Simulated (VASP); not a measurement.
## NiO: band-structure run (part 2 of 2)

Continued. System: NiO (4 atoms in the cell). Method: Kohn-Sham DFT of a periodic cell, LDA, VASP PAW LDA potentials, recommended, spin-polarised (VASP 6.6.1); cutoff 350 eV, 6×6×6 k-mesh, Gaussian smearing of 0.02 eV, collinear spins. The structure derives from an entry of the Crystallography Open Database.

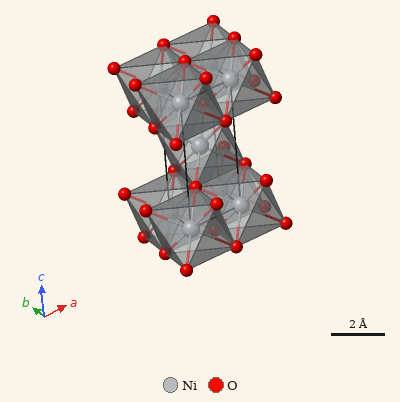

*The input geometry (polyhedral view of the reduced cell, seen slightly off an axis; polyhedra are completed across the faces of the cell).*

### Parts of OUTCAR, continued
```
 k-point     3 :       0.3333    0.0000   -0.0000
  band No.  band energies     occupation
      1     -10.5243      1.00000
      2      -9.6782      1.00000
      3       1.7655      1.00000
      4       2.0000      1.00000
      5       2.3999      1.00000
      6       3.4946      1.00000
      7       4.0298      1.00000
      8       4.3777      1.00000
      9       7.2524      1.00000
     10       8.0599      1.00000
     11       8.1686      1.00000
     12       8.4816      1.00000
     13       8.6292      1.00000
     14       9.0127      1.00000
     15       9.1773      1.00000
     16       9.2878      1.00000
     17      10.5011      0.00000
     18      10.7132      0.00000
     19      16.6048      0.00000
     20      19.4454      0.00000
     21      20.3099      0.00000
     22      21.2578      0.00000
     23      22.5191      0.00000
     24      24.3417      0.00000
     25      26.6369      0.00000
     26      26.9857      0.00000
     27      30.2048      0.00000
     28      31.7873      0.00000

 k-point     4 :       0.5000    0.0000   -0.0000
  band No.  band energies     occupation
      1      -9.8442      1.00000
      2      -9.8322      1.00000
      3       1.3680      1.00000
      4       1.4316      1.00000
      5       2.9701      1.00000
      6       3.1623      1.00000
      7       3.6557      1.00000
      8       3.9599      1.00000
      9       7.3010      1.00000
     10       7.9606      1.00000
     11       8.1996      1.00000
     12       8.5223      1.00000
     13       9.0223      1.00000
     14       9.2343      1.00000
     15       9.3644      1.00000
     16       9.3865      1.00000
     17      10.4485      0.00000
     18      10.6016      0.00000
     19      18.2666      0.00000
     20      18.3451      0.00000
     21      20.7442      0.00000
     22      20.8417      0.00000
     23      22.2995      0.00000
     24      22.3365      0.00000
     25      26.5891      0.00000
     26      26.6828      0.00000
     27      30.7993      0.00000
     28      30.8196      0.00000

 k-point     5 :       0.0000    0.1667    0.0000
  band No.  band energies     occupation
      1     -11.3303      1.00000
      2      -9.8001      1.00000
      3       0.8531      1.00000
      4       3.0088      1.00000
      5       3.4548      1.00000
      6       4.1551      1.00000
      7       4.9299      1.00000
      8       5.0234      1.00000
      9       7.5208      1.00000
     10       7.5795      1.00000
     11       7.7954      1.00000
     12       8.3169      1.00000
     13       8.5325      1.00000
     14       8.9028      1.00000
     15       9.1112      1.00000
     16       9.1158      1.00000
     17      10.7628      0.00000
     18      10.7985      0.00000
     19      13.9843      0.00000
     20      17.3006      0.00000
     21      21.0152      0.00000
     22      23.0091      0.00000
     23      24.6150      0.00000
     24      25.5686      0.00000
     25      28.7762      0.00000
     26      29.0559      0.00000
     27      31.4549      0.00000
     28      32.7850      0.00000

 [... the levels of 18 k-points are left out ...]

 k-point    24 :       0.0000   -0.3333    0.1667
  band No.  band energies     occupation
      1     -10.2081      1.00000
      2     -10.0172      1.00000
      3       1.1042      1.00000
      4       1.5906      1.00000
      5       3.4581      1.00000
      6       3.6819      1.00000
      7       4.3780      1.00000
      8       4.5344      1.00000
      9       6.5385      1.00000
     10       8.0239      1.00000
     11       8.1569      1.00000
     12       8.2642      1.00000
     13       8.7147      1.00000
     14       9.0764      1.00000
     15       9.0857      1.00000
     16       9.3485      1.00000
     17      10.6273      0.00000
     18      11.3040      0.00000
     19      16.2211      0.00000
     20      17.5698      0.00000
     21      21.4133      0.00000
     22      21.4753      0.00000
     23      22.9048      0.00000
     24      24.9597      0.00000
     25      25.8093      0.00000
     26      27.6258      0.00000
     27      28.4093      0.00000
     28      33.7440      0.00000

 [... further k-points ...]

 spin component 2

 k-point     1 :       0.0000    0.0000    0.0000
  band No.  band energies     occupation
      1     -11.7370      1.00000
      2      -9.7828      1.00000
      3       0.2321      1.00000
      4       3.2005      1.00000
      5       3.2005      1.00000
      6       6.1803      1.00000
      7       6.1803      1.00000
      8       6.2907      1.00000
      9       7.2704      1.00000
     10       7.2704      1.00000
     11       7.3753      1.00000
     12       7.6242      1.00000
     13       7.6242      1.00000
     14       8.6368      1.00000
     15       8.6369      1.00000
     16       9.0957      1.00000
     17      11.4829      0.00000
     18      11.4829      0.00000
     19      12.4228      0.00000
     20      15.6169      0.00000
     21      21.5392      0.00000
     22      24.5539      0.00000
     23      24.5539      0.00000
     24      27.9692      0.00000
     25      29.8487      0.00000
     26      29.8487      0.00000
     27      30.2337      0.00000
     28      33.0363      0.00000

 k-point     2 :       0.1667    0.0000    0.0000
  band No.  band energies     occupation
      1     -11.3652      1.00000
      2      -9.7478      1.00000
      3       0.7580      1.00000
      4       2.9932      1.00000
      5       3.2989      1.00000
      6       4.1005      1.00000
      7       5.2841      1.00000
      8       5.3110      1.00000
      9       7.2851      1.00000
     10       7.7116      1.00000
     11       7.9329      1.00000
     12       8.1480      1.00000
     13       8.4506      1.00000
     14       8.7584      1.00000
     15       8.9551      1.00000
     16       9.0985      1.00000
     17      10.5190      0.00000
     18      11.2227      0.00000
     19      14.0165      0.00000
     20      17.2889      0.00000
     21      21.0716      0.00000
     22      22.8113      0.00000
     23      25.1743      0.00000
     24      25.4296      0.00000
     25      28.5130      0.00000
     26      28.6266      0.00000
     27      30.7042      0.00000
     28      33.0940      0.00000

 k-point     3 :       0.3333    0.0000   -0.0000
  band No.  band energies     occupation
      1     -10.5243      1.00000
      2      -9.6782      1.00000
      3       1.7655      1.00000
      4       2.0000      1.00000
      5       2.3999      1.00000
      6       3.4946      1.00000
      7       4.0298      1.00000
      8       4.3777      1.00000
      9       7.2524      1.00000
     10       8.0599      1.00000
     11       8.1686      1.00000
     12       8.4816      1.00000
     13       8.6292      1.00000
     14       9.0127      1.00000
     15       9.1773      1.00000
     16       9.2878      1.00000
     17      10.5011      0.00000
     18      10.7132      0.00000
     19      16.6048      0.00000
     20      19.4454      0.00000
     21      20.3099      0.00000
     22      21.2578      0.00000
     23      22.5191      0.00000
     24      24.3417      0.00000
     25      26.6369      0.00000
     26      26.9857      0.00000
     27      30.2048      0.00000
     28      31.7873      0.00000

 k-point     4 :       0.5000    0.0000   -0.0000
  band No.  band energies     occupation
      1      -9.8442      1.00000
      2      -9.8322      1.00000
      3       1.3680      1.00000
      4       1.4316      1.00000
      5       2.9701      1.00000
      6       3.1623      1.00000
      7       3.6557      1.00000
      8       3.9599      1.00000
      9       7.3010      1.00000
     10       7.9606      1.00000
     11       8.1996      1.00000
     12       8.5223      1.00000
     13       9.0223      1.00000
     14       9.2343      1.00000
     15       9.3644      1.00000
     16       9.3865      1.00000
     17      10.4485      0.00000
     18      10.6016      0.00000
     19      18.2666      0.00000
     20      18.3451      0.00000
     21      20.7442      0.00000
     22      20.8417      0.00000
     23      22.2995      0.00000
     24      22.3365      0.00000
     25      26.5891      0.00000
     26      26.6828      0.00000
     27      30.7993      0.00000
     28      30.8196      0.00000

 k-point     5 :       0.0000    0.1667    0.0000
  band No.  band energies     occupation
      1     -11.3303      1.00000
      2      -9.8001      1.00000
      3       0.8531      1.00000
      4       3.0088      1.00000
      5       3.4548      1.00000
      6       4.1551      1.00000
      7       4.9299      1.00000
      8       5.0234      1.00000
      9       7.5208      1.00000
     10       7.5795      1.00000
     11       7.7954      1.00000
     12       8.3169      1.00000
     13       8.5325      1.00000
     14       8.9028      1.00000
     15       9.1112      1.00000
     16       9.1158      1.00000
     17      10.7628      0.00000
     18      10.7985      0.00000
     19      13.9843      0.00000
     20      17.3006      0.00000
     21      21.0152      0.00000
     22      23.0091      0.00000
     23      24.6150      0.00000
     24      25.5686      0.00000
     25      28.7762      0.00000
     26      29.0559      0.00000
     27      31.4549      0.00000
     28      32.7850      0.00000

 [... the levels of 18 k-points are left out ...]

 k-point    24 :       0.0000   -0.3333    0.1667
  band No.  band energies     occupation
      1     -10.2081      1.00000
      2     -10.0172      1.00000
      3       1.1042      1.00000
      4       1.5906      1.00000
      5       3.4581      1.00000
      6       3.6819      1.00000
      7       4.3780      1.00000
      8       4.5344      1.00000
      9       6.5385      1.00000
     10       8.0239      1.00000
     11       8.1569      1.00000
     12       8.2642      1.00000
     13       8.7147      1.00000
     14       9.0764      1.00000
     15       9.0857      1.00000
     16       9.3485      1.00000
     17      10.6273      0.00000
     18      11.3040      0.00000
     19      16.2211      0.00000
     20      17.5698      0.00000
     21      21.4133      0.00000
     22      21.4753      0.00000
     23      22.9048      0.00000
     24      24.9597      0.00000
     25      25.8093      0.00000
     26      27.6258      0.00000
     27      28.4093      0.00000
     28      33.7425      0.00000

 [... further k-points ...]

------------------------ aborting loop because EDIFF is reached ----------------------------------------

  FORCE on cell =-STRESS in cart. coord.  units (eV):
  Direction    XX          YY          ZZ          XY          YZ          ZX
  --------------------------------------------------------------------------------------
  -------------------------------------------------------------------------------------
  Total       -0.3322360     -0.3322360     -0.3322360     -0.0318248      0.0318248      0.0318248
  in kB      -16.8801947    -16.8801947    -16.8801947     -1.6169501      1.6169501      1.6169501
  external PRESSURE =     -16.8801947 kB  Pullay stress =       0.0000000 kB

 VOLUME and BASIS-vectors are now :
 -----------------------------------------------------------------------------
  energy-cutoff  :      350.00
  volume of cell :       31.53
      direct lattice vectors                 reciprocal lattice vectors
     0.000000000  1.998732016  1.998732016    -0.124543670  0.375773527  0.124543670
     1.998732016  0.000000000  1.998732016     0.249087340 -0.251229857  0.251229857
     3.963661462  1.964929446 -1.964929446     0.126686188  0.126686188 -0.126686188

 POSITION                                       TOTAL-FORCE (eV/Angst)
 -----------------------------------------------------------------------------------
      0.00000      0.00000      0.00000         0.000000     -0.000000     -0.000000
      1.98183      1.98183      0.01690        -0.000000     -0.000000      0.000000
      1.99028      1.99028      2.00718        -0.000000      0.000000      0.000000
      3.97211      1.97338      0.02535         0.000000      0.000000     -0.000000
 -----------------------------------------------------------------------------------
    total drift:                                0.000000      0.000000     -0.000000

  FREE ENERGIE OF THE ION-ELECTRON SYSTEM (eV)
  ---------------------------------------------------
  free  energy   TOTEN  =       -27.0533476413 eV

  energy  without entropy=      -27.0533476413  energy(sigma->0) =      -27.05334764

 total charge

# of ion       s       p       d       tot
------------------------------------------
    1        0.386   0.532   8.430   9.349
    2        0.386   0.532   8.430   9.349
    3        1.606   3.483   0.000   5.089
    4        1.606   3.483   0.000   5.089
--------------------------------------------------
tot          3.984   8.031  16.860  28.875

 magnetization (x)

# of ion       s       p       d       tot
------------------------------------------
    1       -0.011  -0.014   1.030   1.004
    2        0.011   0.014  -1.030  -1.004
    3        0.000   0.000   0.000   0.000
    4        0.000   0.000   0.000   0.000
--------------------------------------------------
tot          0.000   0.000   0.000   0.000
```

### CONTCAR
```
NiO
   1.00000000000000
     0.0000000000000000    1.9987320158999999    1.9987320158999999
     1.9987320158999999    0.0000000000000000    1.9987320158999999
     3.9636614618000001    1.9649294459000000   -1.9649294459000000
  Ni              O
     2     2
Direct
     0.0000000000000000    0.0000000000000000    0.0000000000000000
     0.5000000000000000    0.0000000000000000    0.5000000000000000
     0.7500000000000000    0.5000000000000000    0.2500000000000000
     0.2500000000000000    0.5000000000000000    0.7500000000000000

  0.00000000E+00  0.00000000E+00  0.00000000E+00
  0.00000000E+00  0.00000000E+00  0.00000000E+00
  0.00000000E+00  0.00000000E+00  0.00000000E+00
  0.00000000E+00  0.00000000E+00  0.00000000E+00
```

The run was set up as follows.

### INCAR
```
SYSTEM = NiO
  ALGO = Normal
  EDIFF = 1E-7
  ENCUT = 350
  GGA = CA
  ISIF = 2
  ISMEAR = 0
  ISPIN = 2
  LASPH = .True.
  LCHARG = .False.
  LMAXMIX = 4
  LORBIT = 11
  LREAL = .False.
  LWAVE = .False.
  MAGMOM = 2 -2 0 0
  NBANDS = 28
  NELM = 120
  PREC = Accurate
  SIGMA = 0.02
```

### KPOINTS
```
k-points
0
Gamma
  6 6 6
  0 0 0
```

### KPOINTS_OPT
```
path GLB1,BZGX,QFP1Z,LP
10
line-mode
reciprocal
 0.0000000000  0.0000000000  0.0000000000  G
-0.5000000000  0.0000000000  0.0000000000  L

-0.5000000000  0.0000000000  0.0000000000  L
-0.3125000000  0.3750000000  0.1875000000  B1

-0.3125000000  0.3125000000 -0.1875000000  B
 0.0000000000  0.0000000000 -0.5000000000  Z

 0.0000000000  0.0000000000 -0.5000000000  Z
 0.0000000000  0.0000000000  0.0000000000  G

 0.0000000000  0.0000000000  0.0000000000  G
-0.3437500000  0.3437500000  0.3437500000  X

-0.3125000000  0.3437500000  0.0000000000  Q
 0.0000000000  0.5000000000  0.0000000000  F

 0.0000000000  0.5000000000  0.0000000000  F
 0.0000000000  0.4687500000 -0.1875000000  P1

 0.0000000000  0.4687500000 -0.1875000000  P1
 0.0000000000  0.0000000000 -0.5000000000  Z

-0.5000000000  0.0000000000  0.0000000000  L
-0.4687500000  0.0000000000 -0.3437500000  P
```

### POSCAR
```
NiO                                     
1.0
    0.0000000000      1.9987320159      1.9987320159
    1.9987320159      0.0000000000      1.9987320159
    3.9636614618      1.9649294459     -1.9649294459
  Ni              O             
     2     2
Direct
     0.0000000000000000    0.0000000000000000    0.0000000000000000
     0.5000000000000000    0.0000000000000000    0.5000000000000000
     0.7500000000000000    0.5000000000000000    0.2500000000000000
     0.2500000000000000    0.5000000000000000    0.7500000000000000
```

Run as:
```bash
mpirun -np 1 vasp_std > vasp.out
```

### Key numbers

```tsv
quantity	value
outcome	converged
space group (tolerance 0.01 Å)	R-3m (166)
electrons treated	32
free energy	−27.0533 eV
Fermi energy	9.718 eV
gap on the k-point mesh	0.44 eV
gap on the band path	0.44 eV
net moment of the cell	0.00 μB
pressure	−1.69 GPa
largest force (length of the vector)	under 0.001 eV/Å
hardware	1 thread of AMD EPYC (Zen 4), 64 GiB of memory available, shared host
wall time	50 s
peak memory	0.12 GiB
```

### Remarks

Semilocal DFT without U tends to delocalise the d electrons of such compounds and to underestimate the gap.

Follow-up:

A setting needs another look in the VASP run above. ENCUT = 350 eV lies below the default cutoff (ENMAX) of the O potential. An incomplete basis shows most in the stress, where it acts as a false pressure (Pulay stress), and so also in a relaxed cell. The usual choice for stresses is about 1.3 times the largest ENMAX.

The run was repeated with this line in the INCAR, all else as before:

```
ENCUT = 520
```

|  | first run | second run |
| --- | --- | --- |
| pressure (GPa) | -1.69 | 17.23 |
| gap on the k mesh (eV) | 0.44 | 0.44 |

With the change the pressure rises by 18.92 GPa. As far as this setting goes, the second run's values are the better ones. The other settings and the input cell are as before, and weren't tested.

Both runs used VASP 6.6.1, the later one in a build with local bug fixes that don't change this comparison. The second took 87 s on one core of an Intel Xeon Platinum 8259CL, on a shared host.
